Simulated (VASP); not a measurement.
# CH2O2: single-point calculation

The run: single-point calculation of CH2O2 (5 atoms in the cell). Method and program: Kohn-Sham DFT of a periodic cell, PBE with D3(BJ), VASP PAW PBE potentials, recommended, no spin polarisation (VASP 6.6.1).

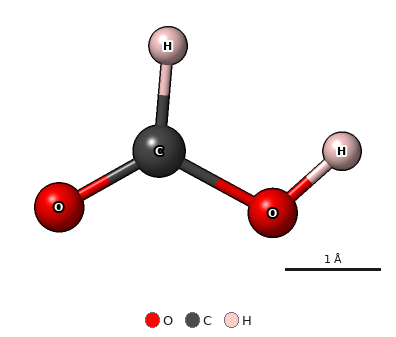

Figure 1. The input geometry (ball-and-stick view of the molecule without its box, seen on its broad side).

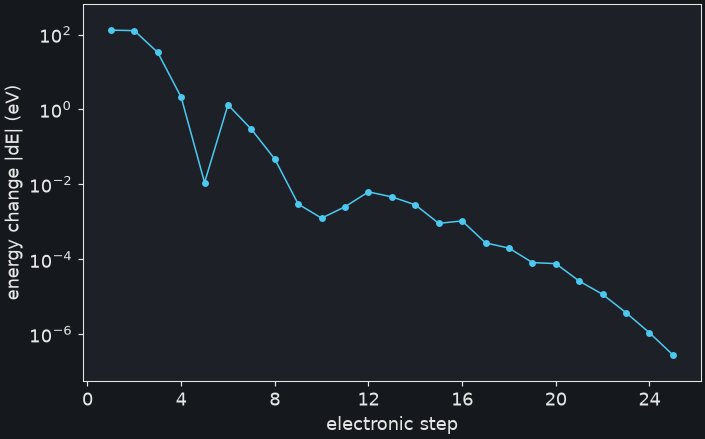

Figure 2. Convergence of the self-consistent field: energy change |dE| against the electronic step. It takes 25 electronic steps. The density is held fixed in the first few steps, and dE rises again when its update begins.

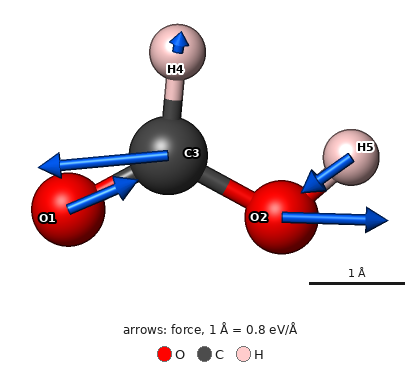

Figure 3. Forces on the atoms as blue arrows (ball-and-stick view of the molecule without its box, seen at a tilt; atoms are numbered from 1 in the order of the input). The largest act on C3 (1.11 eV/Å); O2 (0.90 eV/Å); O1 (0.66 eV/Å); H5 (0.53 eV/Å). The geometry is not a stationary point of this energy.

The input that produced these results follows, with the program's output.

INCAR
```
  PREC = Accurate
  ENCUT = 250
  EDIFF = 1E-6
  ISMEAR = 0
  SIGMA = 0.01
  LREAL = F
  LASPH = T
  NELM = 80
  ALGO = Normal
  ISIF = 2
  LWAVE = F
  LCHARG = F
  GGA = PE
  IVDW = 12
  ISYM = 0
```

KPOINTS
```
regular mesh
0
Gamma
  1 1 1
```

POSCAR
```
H2CO2                                   
1.0
   13.3432429698      0.0000000000      0.0000000000
    0.0000000000     13.8432429698      0.0000000000
    0.0000000000      0.0000000000     14.3432429698
  O               C               H             
     2     1     2
Selective dynamics
Direct
     0.4420683951000015    0.5019878909999989    0.4046502002000025   F   F   F
     0.4652420945895595    0.5217029547137875    0.5587183188790956   T   T   T
     0.4973776199387130    0.4995011382512229    0.4711228218909583   T   T   T
     0.5780737703576755    0.4793311471325375    0.4675715125725587   T   T   T
     0.5208020018519630    0.5154738693646139    0.6027250126853977   T   T   T
```

Launched with:
```bash
cat potpaw_PBE.64/O/POTCAR potpaw_PBE.64/C/POTCAR potpaw_PBE.64/H/POTCAR > POTCAR
mpirun -np 4 vasp_gam > vasp.out
```

OSZICAR
```
N       E                     dE             d eps       ncg     rms          rms(c)
DAV:   1     0.131243792681E+03    0.13124E+03   -0.36188E+03    48   0.335E+02
DAV:   2     0.392342321811E+01   -0.12732E+03   -0.12527E+03    64   0.110E+02
DAV:   3    -0.294293616580E+02   -0.33353E+02   -0.33314E+02    48   0.644E+01
DAV:   4    -0.315696008091E+02   -0.21402E+01   -0.21398E+01    40   0.157E+01
DAV:   5    -0.315807935858E+02   -0.11193E-01   -0.11193E-01    32   0.134E+00    0.951E+00
DAV:   6    -0.302472470252E+02    0.13335E+01   -0.20238E+00    40   0.959E+00    0.542E+00
DAV:   7    -0.299506922419E+02    0.29655E+00   -0.49500E-01    48   0.404E+00    0.208E+00
DAV:   8    -0.299032996743E+02    0.47393E-01   -0.96358E-02    40   0.220E+00    0.404E-01
DAV:   9    -0.299003183479E+02    0.29813E-02   -0.91117E-03    48   0.712E-01    0.204E-01
DAV:  10    -0.299015760561E+02   -0.12577E-02   -0.43138E-03    32   0.475E-01    0.107E-01
DAV:  11    -0.299041153319E+02   -0.25393E-02   -0.16090E-03    56   0.366E-01    0.707E-02
DAV:  12    -0.299104422125E+02   -0.63269E-02   -0.32892E-03    32   0.306E-01    0.513E-02
DAV:  13    -0.299150837052E+02   -0.46415E-02   -0.12488E-03    32   0.186E-01    0.320E-02
DAV:  14    -0.299179359410E+02   -0.28522E-02   -0.43839E-04    32   0.110E-01    0.160E-02
DAV:  15    -0.299188498822E+02   -0.91394E-03   -0.11785E-04    40   0.517E-02    0.118E-02
DAV:  16    -0.299199106900E+02   -0.10608E-02   -0.12516E-04    40   0.556E-02    0.433E-03
DAV:  17    -0.299201856279E+02   -0.27494E-03   -0.15955E-05    48   0.212E-02    0.302E-03
DAV:  18    -0.299203850718E+02   -0.19944E-03   -0.94227E-06    40   0.157E-02    0.137E-03
DAV:  19    -0.299204670433E+02   -0.81971E-04   -0.17140E-06    40   0.854E-03    0.122E-03
DAV:  20    -0.299205438450E+02   -0.76802E-04   -0.10996E-06    24   0.792E-03    0.455E-04
DAV:  21    -0.299205701184E+02   -0.26273E-04   -0.31465E-07    40   0.430E-03    0.577E-04
DAV:  22    -0.299205817420E+02   -0.11624E-04   -0.91639E-08    32   0.265E-03    0.153E-04
DAV:  23    -0.299205855012E+02   -0.37592E-05   -0.29778E-08    32   0.140E-03    0.162E-04
DAV:  24    -0.299205865956E+02   -0.10944E-05   -0.58987E-09    40   0.589E-04    0.112E-04
DAV:  25    -0.299205868771E+02   -0.28155E-06   -0.32110E-09    24   0.469E-04
   1 F= -.29969772E+02 E0= -.29969772E+02  d E =-.132149E-62
```

Parts of OUTCAR
```
PREC = Accurate
   ENCUT = 250
   EDIFF = 1E-6
   ISMEAR = 0
   LREAL = F
   LASPH = T
   NELM = 80
   ISIF = 2
   GGA = PE
   IVDW = 12
   ISYM = 0
 IVDW          = 12
 VDW_S6        =  1.00000000  s6, scaling of the dipole-dipole dispersion
 VDW_S8        =  0.78750002  s8, scaling of the dipole-quadrupole dispersion
 VDW_A1        =  0.42890000  a1, scaling of the critical radii
 VDW_A2        =  4.44070005  a2, offset of the critical radii
 VDW_RADIUS    = 50.20216178  two-body interaction cutoff (in Angstroms)
 VDW_CNRADIUS  = 21.16708996  CN, coordination number cutoff (in Angstroms)

 ion  position               nearest neighbor table
   1  0.442  0.502  0.405-   3 1.21
   2  0.465  0.522  0.559-   5 0.98   3 1.36
   3  0.497  0.500  0.471-   4 1.11   1 1.21   2 1.36
   4  0.578  0.479  0.468-   3 1.11
   5  0.521  0.515  0.603-   2 0.98

IMPORTANT INFORMATION: All symmetrisations will be switched off!
NOSYMM: (Re-)initialisation of all symmetry stuff for point group C_1.

----------------------------------------------------------------------------------------

                                     Primitive cell

  volume of cell :    2649.3943

  direct lattice vectors                    reciprocal lattice vectors
    13.343242970  0.000000000  0.000000000     0.074944300  0.000000000  0.000000000
     0.000000000 13.843242970  0.000000000     0.000000000  0.072237409  0.000000000
     0.000000000  0.000000000 14.343242970     0.000000000  0.000000000  0.069719240

  length of vectors
    13.343242970 13.843242970 14.343242970     0.074944300  0.072237409  0.069719240

  position of ions in fractional coordinates (direct lattice)
     0.442068395  0.501987891  0.404650200
     0.465242095  0.521702955  0.558718319
     0.497377620  0.499501138  0.471122822
     0.578073770  0.479331147  0.467571513
     0.520802002  0.515473869  0.602725013

  ion indices of the primitive-cell ions
   primitive index   ion index
                 1           1
                 2           2
                 3           3
                 4           4
                 5           5

----------------------------------------------------------------------------------------

 KPOINTS: regular mesh

Automatic generation of k-mesh.
 Grid dimensions read from file:
 generate k-points for:    1    1    1

 Generating k-lattice:

  Cartesian coordinates                     Fractional coordinates (reciprocal lattice)
     0.074944300  0.000000000  0.000000000     1.000000000  0.000000000  0.000000000
     0.000000000  0.072237409  0.000000000     0.000000000  1.000000000  0.000000000
     0.000000000  0.000000000  0.069719240     0.000000000  0.000000000  1.000000000

  Length of vectors
     0.074944300  0.072237409  0.069719240

  Shift w.r.t. Gamma in fractional coordinates (k-lattice)
     0.000000000  0.000000000  0.000000000

 Subroutine IBZKPT returns following result:
 ===========================================

 Found      1 irreducible k-points:

 Following reciprocal coordinates:
            Coordinates               Weight
  0.000000  0.000000  0.000000      1.000000
   k-points           NKPTS =      1   k-points in BZ     NKDIM =      1   number of bands    NBANDS=     16
   number of dos      NEDOS =    301   number of ions     NIONS =      5
   total plane-waves  NPLWV = 403200
   dimension x,y,z NGX =    70 NGY =   72 NGZ =   80
   dimension x,y,z NGXF=   140 NGYF=  144 NGZF=  160
   ions per type =               2   1   2
   NGX,Y,Z   is equivalent  to a cutoff of   8.72,  8.65,  9.27 a.u.
   NGXF,Y,Z  is equivalent  to a cutoff of  17.44, 17.29, 18.54 a.u.
 SYSTEM =  unknown system
   PREC   = accura    normal or accurate (medium, high low for compatibility)
   ISTART =      0    job   : 0-new  1-cont  2-samecut
   ICHARG =      2    charge: 1-file 2-atom 10-const
   ISPIN  =      1    spin polarized calculation?
   LNONCOLLINEAR =      F non collinear calculations
   LSORBIT =      F    spin-orbit coupling
   LASPH  =      T    aspherical Exc in radial PAW
   ENCUT  =  250.0 eV  18.37 Ry    4.29 a.u.  17.20 17.85 18.49*2*pi/ulx,y,z
   NELM   =     80;   NELMIN=  2; NELMDL= -5     # of ELM steps
   EDIFF  = 0.1E-05   stopping-criterion for ELM
   LREAL  =      F    real-space projection
   EDIFFG = 0.1E-04   stopping-criterion for IOM
   NSW    =      0    number of steps for IOM
   IBRION =     -1    ionic relax: 0-MD 1-quasi-New 2-CG
   NFREE  =      0    steps in history (QN), initial steepest desc. (CG)
   ISIF   =      2    stress and relaxation
   ISYM   =      0    0-nonsym 1-usesym 2-fastsym
   POTIM  = 0.5000    time-step for ionic-motion
   TEBEG  =    0.0;   TEEND  =   0.0 temperature during run
   PSTRESS=    0.0 pullay stress
   NELECT =      18.0000    total number of electrons
   NUPDOWN=      -1.0000    fix difference up-down
   EMIN   =  10.00;   EMAX   =-10.00  energy-range for DOS
   EFERMI =   0.00;   METHOD = LEGACY
   ISMEAR =     0;   SIGMA  =   0.01  broadening in eV -4-tet -1-fermi 0-gaus
   EFERMI_NEDOS =   21; number of points for ismear=-14 and -15
   IALGO  =     38    algorithm
   IMIX   =      4    mixing-type and parameters
     AMIX     =   0.40;   BMIX     =  1.00
     AMIX_MAG =   1.60;   BMIX_MAG =  1.00
  volume/ion in A,a.u.               =     529.88      3575.80
  Fermi-wavevector in a.u.,A,eV,Ry     =   0.310063  0.585934  1.308053  0.096139
  Thomas-Fermi vector in A             =   1.187351
   LORBIT       =      0    0 simple, 1 ext, 2 COOP (PROOUT), +10 PAW based schemes
   GGA     = PE    functional components
   LHFCALC =     F    Hartree Fock is set to
   AEXX    =    0.0000 exact exchange contribution
   IVDW    =    12    specifies the selected vdW correction
   LEPSILON=     F    determine dielectric tensor
   LRPA    =     F    only Hartree local field effects (RPA)
 non-spin polarized calculation
 Gauss-broadening in eV      SIGMA  =   0.01
  energy-cutoff  :      250.00
  volume of cell :     2649.39
 maximum number of plane-waves:     11877
 NGX is ok and might be reduce to    70
   NGX = 35   NGY = 35   NGZ = 37

 number of electron      17.9999987 magnetization

 Free energy of the ion-electron system (eV)
  ---------------------------------------------------
  ext. energy  EPLUGINS =         0.00000000
  ---------------------------------------------------
  free energy    TOTEN  =       -29.92058688 eV

  energy without entropy =      -29.92058688  energy(sigma->0) =      -29.92058688

 E-fermi :  -6.7758     XC(G=0):  -0.5031

 val. band max:       -6.8939685922   @ k =   0.0000   0.0000   0.0000
 cond. band min:      -1.5209407291   @ k =   0.0000   0.0000   0.0000
 fundamental gap:      5.3730278632
 Fermi energy:        -6.7758133688

 k-point     1 :       0.0000    0.0000    0.0000
  band No.  band energies     occupation
      1     -28.4460      2.00000
      2     -26.4750      2.00000
      3     -16.1961      2.00000
      4     -14.4979      2.00000
      5     -11.2684      2.00000
      6     -11.1706      2.00000
      7      -9.8726      2.00000
      8      -8.2140      2.00000
      9      -6.8940      2.00000
     10      -1.5209      0.00000
     11      -1.0844      0.00000
     12      -0.0324      0.00000
     13       0.0843      0.00000
     14       0.4163      0.00000
     15       0.4939      0.00000
     16       0.5798      0.00000

------------------------ aborting loop because EDIFF is reached ----------------------------------------

 Edisp (eV)   -0.04918

 E8    (eV) :    -0.0137

  FORCE on cell =-STRESS in cart. coord.  units (eV):
  Direction    XX          YY          ZZ          XY          YZ          ZX
  --------------------------------------------------------------------------------------
  -------------------------------------------------------------------------------------
  Total     -24.59364   -23.56265   -23.27073     0.31034    -0.06123     0.31623
  in kB     -14.87260   -14.24913   -14.07259     0.18767    -0.03703     0.19124
  external pressure =      -14.40 kB  Pullay stress =        0.00 kB

 VOLUME and BASIS-vectors are now :
 -----------------------------------------------------------------------------
  energy-cutoff  :      250.00
  volume of cell :     2649.39
      direct lattice vectors                 reciprocal lattice vectors
    13.343242970  0.000000000  0.000000000     0.074944300  0.000000000  0.000000000
     0.000000000 13.843242970  0.000000000     0.000000000  0.072237409  0.000000000
     0.000000000  0.000000000 14.343242970     0.000000000  0.000000000  0.069719240

 POSITION                                       TOTAL-FORCE (eV/Angst)
 -----------------------------------------------------------------------------------
      5.89863      6.94914      5.80400         0.360386      0.017448      0.546901
      6.20784      7.22206      8.01383         0.124300      0.100038      0.889387
      6.63663      6.91472      6.75743        -0.296765     -0.108312     -1.064563
      7.71338      6.63550      6.70649         0.183474     -0.042152      0.007677
      6.94919      7.13583      8.64503        -0.371396      0.032978     -0.379401
 -----------------------------------------------------------------------------------
    total drift:                                0.001711      0.000035     -0.000123

  FREE ENERGIE OF THE ION-ELECTRON SYSTEM (eV)
  ---------------------------------------------------
  free  energy   TOTEN  =       -29.9697718727 eV

  energy  without entropy=      -29.9697718727  energy(sigma->0) =      -29.96977187
```

CONTCAR
```
H2CO2
   1.00000000000000
    13.3432429698000004    0.0000000000000000    0.0000000000000000
     0.0000000000000000   13.8432429698000004    0.0000000000000000
     0.0000000000000000    0.0000000000000000   14.3432429698000004
  O               C               H
     2     1     2
Selective dynamics
Direct
     0.4420683951000015    0.5019878909999989    0.4046502002000025   F   F   F
     0.4652420945895628    0.5217029547137884    0.5587183188790945   T   T   T
     0.4973776199387103    0.4995011382512260    0.4711228218909582   T   T   T
     0.5780737703576762    0.4793311471325410    0.4675715125725617   T   T   T
     0.5208020018519619    0.5154738693646124    0.6027250126853971   T   T   T

  0.00000000E+00  0.00000000E+00  0.00000000E+00
  0.00000000E+00  0.00000000E+00  0.00000000E+00
  0.00000000E+00  0.00000000E+00  0.00000000E+00
  0.00000000E+00  0.00000000E+00  0.00000000E+00
  0.00000000E+00  0.00000000E+00  0.00000000E+00
```

Key numbers

- outcome: converged
- electrons treated: 18
- free energy: −29.9698 eV
- dispersion energy: −0.0492 eV
- Fermi energy: −6.776 eV
- gap on the k-point mesh: 5.37 eV
- largest force (length of the vector), held atoms and coordinates included: 1.110 eV/Å
- hardware: 4 threads of Intel Xeon (Granite Rapids), 360 GiB of memory available, shared host
- wall time: 29 s (CPU time 1.8 min)
- peak memory: 0.29 GiB

In VASP's log, the TOTEN of an electronic step leaves out the dispersion correction, which the final TOTEN includes.

Refining the calculation:

There is a fault in the input of the VASP run above. ENCUT = 250 eV lies below the default cutoff (ENMAX) of the O potential. An incomplete basis shows most in the stress, where it acts as a false pressure (Pulay stress), and so also in a relaxed cell. The usual choice for stresses is about 1.3 times the largest ENMAX.

The run was repeated with this line in the INCAR, all else as before:

```
ENCUT = 520
```

|  | first run | second run |
| --- | --- | --- |
| pressure (GPa) | -1.44 | -0.01 |
| gap on the k mesh (eV) | 5.37 | 5.22 |
| largest force on an atom, counting any that are held fixed (eV/Å) | 1.110 | 0.055 |

With the change the largest force falls by 1.055 eV/Å and the pressure rises by 1.43 GPa. As far as this setting goes, the second run's values are the better ones. The other settings and the input cell are as before, and weren't tested.

Both runs used VASP 6.6.1, the later one in a build with local bug fixes that don't change this comparison. The second took 167 s on one core of an Intel Xeon 6975P-C, on a shared host.
